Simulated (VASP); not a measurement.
# Gap, carriers and strain in Cu2O, part 7 of 7

The runs below take Cu2O at its given cell and follow the band edges through several levels. The start is a cell from a database of measured crystal structures.

VASP 6.6.1, plane waves and PAW; the level of theory is named at each step.

So far, least gap on mesh and path (eV): step 3 (bands on a dense mesh) 0.491; step 6 (k-mesh 6×6×6, points per path segment 16) 0.491; step 8 (k-mesh 6×6×6, points per path segment 16, strain hydrostatic …) 0.525; step 12 (k-mesh 6×6×6, points per path segment 16, strain along x -0.5 %) 0.494; step 14 (k-mesh 6×6×6, points per path segment 16, strain along x 0.5 %) 0.475.

The database entry behind the starting cell differs from later determinations by our own check (0.1 to 0.3 % short, probably kX units), so it need not match the best structure at ambient conditions.

## 16. Orbitals for bands with HSE06

This step: PBE; plane waves and PAW (Cu, O) (VASP 6.6.1).

The hybrid starts from PBE orbitals, which saves many expensive cycles.

INCAR reads:

```
SYSTEM = Cu2O
PREC = Accurate
ENCUT = 520
EDIFF = 1E-05
NELM = 100
ISMEAR = 0
SIGMA = 0.02
LREAL = .FALSE.
ALGO = Normal
GGA = PE
NBANDS = 34
LORBIT = 11
LWAVE = .TRUE.
LCHARG = .FALSE.
KPAR = 4
```

POSCAR reads:

```
Cu2O
1.0
    4.2600000000      0.0000000000      0.0000000000
    0.0000000000      4.2600000000      0.0000000000
    0.0000000000      0.0000000000      4.2600000000
Cu O
4 2
Direct
    0.2500000000      0.2500000000      0.2500000000
    0.2500000000      0.7500000000      0.7500000000
    0.7500000000      0.7500000000      0.2500000000
    0.7500000000      0.2500000000      0.7500000000
    0.0000000000      0.0000000000      0.0000000000
    0.5000000000      0.5000000000      0.5000000000
```

KPOINTS reads:

```
Automatic mesh
0
Gamma
4 4 4
0 0 0
```

Potentials, in the order of the species: Cu and O (PBE family, release 64).

Command:

```console
> mpirun -np 4 vasp_std
```

What it wrote:

```text
[banner, memory and clock lines left out]
running    4 mpi-ranks, on    1 nodes
 distrk:  each k-point on    1 cores,    4 groups
 distr:  one band on    1 cores,    1 groups

 POSCAR found type information on POSCAR CuO
 POSCAR found :  2 types and       6 ions
 LDA part: xc-table for (Slater+PW92), standard interpolation
 POSCAR, INCAR and KPOINTS ok, starting setup
 FFT: planning ... GRIDC
 FFT: planning ... GRID_SOFT
 FFT: planning ... GRID
 WAVECAR not read
 entering main loop
       N       E                     dE             d eps       ncg     rms          rms(c)
DAV:   1     0.535818576528E+03    0.53582E+03   -0.25890E+04   680   0.264E+03
DAV:   2     0.641560277240E+02   -0.47166E+03   -0.45733E+03   680   0.481E+02
DAV:   3    -0.264135412273E+02   -0.90570E+02   -0.87292E+02   944   0.228E+02
DAV:   4    -0.332723480433E+02   -0.68588E+01   -0.67546E+01  1032   0.688E+01
DAV:   5    -0.333558926433E+02   -0.83545E-01   -0.83449E-01   972   0.979E+00    0.184E+01
DAV:   6    -0.303562037370E+02    0.29997E+01   -0.60454E+01   928   0.145E+02    0.123E+01
DAV:   7    -0.271476124035E+02    0.32086E+01   -0.14768E+01   900   0.924E+01    0.324E+00
DAV:   8    -0.272427527724E+02   -0.95140E-01   -0.18520E+00   860   0.859E+00    0.162E+00
DAV:   9    -0.272171442408E+02    0.25609E-01   -0.10694E-01   914   0.455E+00    0.658E-01
DAV:  10    -0.272105410445E+02    0.66032E-02   -0.43818E-02   938   0.331E+00    0.300E-01
DAV:  11    -0.272092922368E+02    0.12488E-02   -0.92646E-03  1092   0.107E+00    0.865E-02
DAV:  12    -0.272091724419E+02    0.11979E-03   -0.11512E-03   934   0.352E-01    0.243E-02
DAV:  13    -0.272091842711E+02   -0.11829E-04   -0.16281E-04   860   0.171E-01    0.934E-03
DAV:  14    -0.272091825537E+02    0.17174E-05   -0.96336E-06   378   0.744E-02
   1 F= -.27209183E+02 E0= -.27209183E+02  d E =-.111766E-12
 writing wavefunctions
```

Wall time 5.6 s (4 MPI ranks of AMD EPYC 9R45, shared host); peak memory 0.63 GiB.

OUTCAR, selected parts (step 16):

```text
   k-points           NKPTS =     10   k-points in BZ     NKDIM =     10   number of bands    NBANDS=     34

   NELECT =      56.0000    total number of electrons

 E-fermi :   4.8801

 k-point     1 :       0.0000    0.0000    0.0000
  band No.  band energies     occupation
    ...
     24       3.2015      2.00000
     25       3.2015      2.00000
     26       4.7857      2.00000
     27       4.7857      2.00000
     28       4.7857      2.00000
     29       5.3037      0.00000
     30       6.0256      0.00000
     31       6.0256      0.00000
     32      12.7224      0.00000
     33      12.7224      0.00000
    ...

  Total        2.1141359      2.1141359      2.1141359     -0.0000000      0.0000000     -0.0000000
  in kB       43.8141801     43.8141801     43.8141801     -0.0000000      0.0000000     -0.0000000
  external PRESSURE =      43.8141801 kB  Pullay stress =       0.0000000 kB

 POSITION                                       TOTAL-FORCE (eV/Angst)
 -----------------------------------------------------------------------------------
      1.06500      1.06500      1.06500         0.000000      0.000000      0.000000
      1.06500      3.19500      3.19500         0.000000     -0.000000     -0.000000
      3.19500      3.19500      1.06500        -0.000000      0.000000     -0.000000
      3.19500      1.06500      3.19500        -0.000000     -0.000000      0.000000
      0.00000      0.00000      0.00000         0.000000     -0.000000      0.000000
      2.13000      2.13000      2.13000        -0.000000     -0.000000      0.000000
 -----------------------------------------------------------------------------------
    total drift:                               -0.000000      0.000000      0.000000

  FREE ENERGIE OF THE ION-ELECTRON SYSTEM (eV)
  ---------------------------------------------------
  free  energy   TOTEN  =       -27.2091825537 eV

  energy  without entropy=      -27.2091825537  energy(sigma->0) =      -27.20918255

[... 7 parts as in an earlier step ...]

[... 9 further parts left out ...]
```

A gap read on the k-mesh alone can miss the band edges.

This step gave:

* bands: 34
* irreducible k-points: 10
* symmetry operations: 48
* free energy (TOTEN): -27.21 eV
* Fermi energy: 4.880 eV
* pressure: 4.381 GPa
* gap on the k-mesh: 0.5180 eV
* least direct gap on the k-mesh: 0.5180 eV

At this level the gap is 0.52 eV on the k-mesh of the self-consistent run, which can miss the band edges.

## 17. Bands with HSE06

This step: HSE06; plane waves and PAW (Cu, O) (VASP 6.6.1).

A quarter of screened exact exchange corrects much of the semilocal gap error; its cost forces a coarser mesh.

INCAR reads:

```
SYSTEM = Cu2O
PREC = Accurate
ENCUT = 520
EDIFF = 1E-06
NELM = 100
ISMEAR = 0
SIGMA = 0.02
LREAL = .FALSE.
ALGO = Normal
LHFCALC = .TRUE.
AEXX = 0.25
GGA = PE
HFSCREEN = 0.2
LASPH = .TRUE.
NBANDS = 34
PRECFOCK = Fast
LORBIT = 11
LWAVE = .FALSE.
LCHARG = .FALSE.
KPAR = 4
ISIF = 2
```

POSCAR is that of step 16.

KPOINTS is that of step 16.

KPOINTS_OPT reads:

```
Line mode
8
Line-mode
Reciprocal
  0.00000000   0.00000000   0.00000000 GAMMA
  0.00000000   0.50000000   0.00000000 X

  0.00000000   0.50000000   0.00000000 X
  0.50000000   0.50000000   0.00000000 M

  0.50000000   0.50000000   0.00000000 M
  0.00000000   0.00000000   0.00000000 GAMMA

  0.00000000   0.00000000   0.00000000 GAMMA
  0.50000000   0.50000000   0.50000000 R

  0.50000000   0.50000000   0.50000000 R
  0.00000000   0.50000000   0.00000000 X

  0.50000000   0.50000000   0.00000000 M
  0.50000000   0.50000000   0.50000000 R
```

The WAVECAR or CHGCAR of an earlier step is read.

Command:

```console
> mpirun -np 4 vasp_std
```

What it wrote:

```text
[banner, memory and clock lines left out]
running    4 mpi-ranks, on    1 nodes
 distrk:  each k-point on    1 cores,    4 groups
 distr:  one band on    1 cores,    1 groups

 POSCAR found type information on POSCAR CuO
 POSCAR found :  2 types and       6 ions
 LDA part: xc-table for (Slater+PW92), standard interpolation
 found WAVECAR, reading the header
 POSCAR, INCAR and KPOINTS ok, starting setup
 FFT: planning ... GRIDC
 FFT: planning ... GRID_SOFT
 FFT: planning ... GRID
 reading WAVECAR
 the WAVECAR file was read successfully
 initial charge from wavefunction
 entering main loop
       N       E                     dE             d eps       ncg     rms          rms(c)
DAV:   1    -0.319846882736E+02   -0.31985E+02   -0.29899E+00  1060   0.383E+01    0.391E+00
DAV:   2    -0.316694302839E+02    0.31526E+00   -0.20586E+00   850   0.318E+01    0.628E-01
DAV:   3    -0.317179551531E+02   -0.48525E-01   -0.85044E-02  1048   0.369E+00    0.614E-01
DAV:   4    -0.317116031617E+02    0.63520E-02   -0.46473E-02   836   0.478E+00    0.286E-01
DAV:   5    -0.317119655323E+02   -0.36237E-03   -0.35656E-03  1036   0.941E-01    0.173E-01
DAV:   6    -0.317117895127E+02    0.17602E-03   -0.10269E-03   952   0.654E-01    0.884E-02
DAV:   7    -0.317117595481E+02    0.29965E-04   -0.20456E-04   916   0.264E-01    0.505E-02
DAV:   8    -0.317117459439E+02    0.13604E-04   -0.30593E-05   984   0.105E-01    0.317E-02
DAV:   9    -0.317117424922E+02    0.34517E-05   -0.11198E-05   878   0.428E-02    0.200E-02
DAV:  10    -0.317117412550E+02    0.12372E-05   -0.59481E-07   370   0.156E-02    0.121E-02
DAV:  11    -0.317117408967E+02    0.35831E-06   -0.15573E-06   364   0.183E-02
   1 F= -.31711741E+02 E0= -.31711741E+02  d E =-.369543E-30
 Start KPOINTS_OPT (optional k-point list driver)
k-point batch [1-10\48]
       N       E                     dE             ncg
DAV:   1     0.597700436815E+04   -0.13711E+04      680
DAV:   2     0.468608385501E+03   -0.55084E+04      680
DAV:   3    -0.463155057518E+03   -0.93176E+03      918
DAV:   4    -0.554691792867E+03   -0.91537E+02     1012
DAV:   5    -0.557235679640E+03   -0.25439E+01     1038
DAV:   6    -0.557268202256E+03   -0.32523E-01     1048
DAV:   7    -0.557268502313E+03   -0.30006E-03     1032
DAV:   8    -0.557268506210E+03   -0.38977E-05      616
DAV:   9    -0.557268506379E+03   -0.16859E-06      544
[...]
k-point batch [41-48\48]
       N       E                     dE             ncg
DAV:   1     0.682637227976E+04   -0.10662E+05      544
DAV:   2     0.240477911941E+04   -0.44216E+04      546
DAV:   3     0.168900169929E+04   -0.71578E+03      706
DAV:   4     0.161443909900E+04   -0.74563E+02      800
DAV:   5     0.161187578736E+04   -0.25633E+01      732
DAV:   6     0.161183199148E+04   -0.43796E-01      708
DAV:   7     0.161183078974E+04   -0.12017E-02      714
DAV:   8     0.161183075766E+04   -0.32080E-04      582
DAV:   9     0.161183075702E+04   -0.63406E-06      418
```

Elapsed: 36 min, on 4 MPI ranks; peak memory 1.3 GiB; 2.4 h of CPU time.

Parts of OUTCAR (step 17):

```text
   k-points           NKPTS =     10   k-points in BZ     NKDIM =     64   number of bands    NBANDS=     34

   NELECT =      56.0000    total number of electrons

  exchange ACFDT corr.  =         0.00000000  see jH, gK, PRB 81, 115126

 E-fermi :   3.9168

 k-point     1 :       0.0000    0.0000    0.0000
  band No.  band energies     occupation
    ...
     24       1.4874      2.00000
     25       1.4874      2.00000
     26       3.7586      2.00000
     27       3.7586      2.00000
     28       3.7586      2.00000
     29       5.8008      0.00000
     30       6.2791      0.00000
     31       6.2791      0.00000
     32      13.8750      0.00000
     33      13.8750      0.00000
    ...

  Total        1.2637612      1.2637612      1.2637612      0.0000000     -0.0000000      0.0000000
  in kB       26.1906814     26.1906814     26.1906814      0.0000000     -0.0000000      0.0000000
  external PRESSURE =      26.1906814 kB  Pullay stress =       0.0000000 kB

 POSITION                                       TOTAL-FORCE (eV/Angst)
 -----------------------------------------------------------------------------------
      1.06500      1.06500      1.06500        -0.000000     -0.000000      0.000000
      1.06500      3.19500      3.19500        -0.000000     -0.000000      0.000000
      3.19500      3.19500      1.06500         0.000000      0.000000      0.000000
      3.19500      1.06500      3.19500        -0.000000     -0.000000     -0.000000
      0.00000      0.00000      0.00000        -0.000000     -0.000000      0.000000
      2.13000      2.13000      2.13000        -0.000000     -0.000000      0.000000
 -----------------------------------------------------------------------------------
    total drift:                                0.000010      0.000016      0.000011

  FREE ENERGIE OF THE ION-ELECTRON SYSTEM (eV)
  ---------------------------------------------------
  free  energy   TOTEN  =       -31.7117408967 eV

  energy  without entropy=      -31.7117408967  energy(sigma->0) =      -31.71174090

[... 8 parts as in an earlier step ...]

[... 8 further parts left out ...]
```

This step gave:

| Property | Result |
| --- | --- |
| SCF cycles | 11 |
| free energy (TOTEN) | -31.71 eV |
| Fermi energy | 3.917 eV |
| pressure | 2.619 GPa |
| least gap on mesh and path | 2.042 eV |
| least direct gap on mesh and path | 2.042 eV |

The electronic bands at the labelled points (eV, zero at the valence-band top; v1 is the highest filled band, c1 the lowest empty one):

| point | v4 | v3 | v2 | v1 | c1 | c2 | c3 | c4 |
| --- | --- | --- | --- | --- | --- | --- | --- | --- |
| Γ | -2.27 | 0.00 | 0.00 | 0.00 | 2.04 | 2.52 | 2.52 | 10.12 |
| X | -1.73 | -1.73 | -0.32 | -0.32 | 3.85 | 3.85 | 5.67 | 5.67 |
| M | -1.76 | -1.76 | -0.70 | -0.70 | 3.40 | 3.40 | 5.53 | 5.53 |
| Γ | -2.27 | 0.00 | 0.00 | 0.00 | 2.04 | 2.52 | 2.52 | 10.12 |
| R | -0.91 | -0.77 | -0.77 | -0.77 | 3.86 | 3.86 | 3.86 | 6.83 |
| X | -1.73 | -1.73 | -0.32 | -0.32 | 3.85 | 3.85 | 5.67 | 5.67 |
| jump to M | -1.76 | -1.76 | -0.70 | -0.70 | 3.40 | 3.40 | 5.53 | 5.53 |
| R | -0.91 | -0.77 | -0.77 | -0.77 | 3.86 | 3.86 | 3.86 | 6.83 |

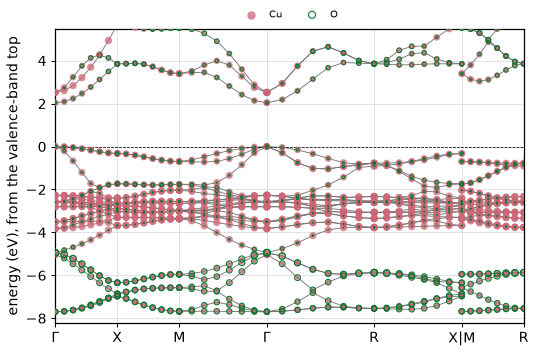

Electronic bands along the path; dots are coloured as in the legend, and their area grows with the weight.

On this path the gap is direct, 2.04 eV, with the valence top at Γ and the conduction bottom at Γ.

## 18. What came out

| Item | Value |
| --- | --- |
| gap, PBEsol | 0.491 eV |
| gap, HSE06 without spin-orbit coupling | 2.04 eV |
| electron masses, over edge bands and x, y, z | 0.93 to 0.93 electron masses |
| hole masses, over edge bands and x, y, z | 0.14 to 3.3 electron masses |
| mean electronic dielectric constant | 9.97 |

What this shows: In this Pn-3m structure, which need not be the stable phase, the PBEsol gap is 0.49 eV and direct. HSE06, on a coarser mesh, gives 2.04 eV, 1.55 eV more. The two step lengths give masses within 2 % of each other, so the edges are near parabolic along x, y and z; other directions were not tested. The valence top is degenerate by symmetry; spin-orbit coupling, left out here, would split off part of it and change the hole masses, little for light elements. The strain series leaves spin-orbit coupling out, which changes how the degenerate top splits under uniaxial strain, so those slopes would differ with it. Stretching all axes by 0.5 % moves the gap by -34 meV. Where a small direct gap sets a mass, a semilocal functional that makes the gap too small makes the mass too light; phonons, excitons and temperature are left out.

Comparison with the measured values:

| quantity | measured | PBEsol | HSE06 |
| --- | --- | --- | --- |
| band gap (direct gap) (eV) | 2.17 | 0.49 (-1.68 eV) | 2.04 (-0.13 eV) |

Measured values from arxiv:2103.03167 (2021).

Verdict: For the band gap, of the levels listed nearest comes HSE06 (-0.13 eV, good agreement) and farthest PBEsol (-1.68 eV, a clear miss). Zero-point and thermal motion shift the measured gap.

## Rerun: LASPH was left off and too coarse a k mesh for the dielectric tensor

The input and log of the run discussed here aren't shown above.

The input of the phonon run of Cu2O at PBEsol doesn't set LASPH, which is off by default. Inside the PAW spheres, exchange and correlation then miss part of what the density's non-spherical shape contributes. That usually matters most for d and f shells, such as those of Cu, and VASP doesn't warn of it.

The dielectric tensor of the same run comes from a 6×6×6 mesh. It converges far more slowly with the k mesh than the energy does, because the transitions with the least energy weigh most and often lie in a small part of the zone. VASP doesn't warn of that, so only denser meshes can show it.

The rerun turns LASPH on and has a denser mesh (without the modes, to save time). Changes to INCAR:

```diff
-IBRION = 8
+LASPH = .TRUE.
```

KPOINTS:

```
Automatic mesh
0
Gamma
18 18 18
0 0 0
```

VASP rounds the bands to 36 for these ranks. Before and after:

| run | LASPH | k mesh | ε∞ xx | wall time |
| --- | --- | --- | --- | --- |
| first run | off | 6×6×6 | 9.969 | 3.1 min |
| the same again | off | 6×6×6 | 9.969 | 87 s |
| test | on | 9×9×9 | 9.402 | 1.8 min |
| test | on | 12×12×12 | 9.286 | 3.6 min |
| rerun | on | 18×18×18 | 9.247 | 8.7 min |

The last two rows agree within 0.039 in ε∞, so these results are converged in these settings to about that. The first run was on 4 MPI ranks of AMD EPYC 9R45 (Zen 5), shared host. The new runs used another build of VASP 6.6.1, on 16 MPI ranks of AMD EPYC (Zen 4) in a virtual machine, shared host.

ε∞ xx goes from 9.969 to 9.247 (-7.2 %). These values supersede the first ones. Other numbers and conclusions above still rest on the first settings, and may be off too.

[Lines on the potential files, build, host, timing and source positions are cut from VASP's logs without a mark.]

[Logs are printed without paths, hosts, clocks, repeated set-up lines and the standing remarks that a program may print on its own settings, such as how far it seeks lower states.]

[Hosts, paths, dates, database ids (printed as entryN), source tags and the programs' standing remarks are cut or masked in the printed files.]

[In band tables of VASP the shares of atoms and orbitals are scaled to a sum of 1 inside the atoms' spheres.]
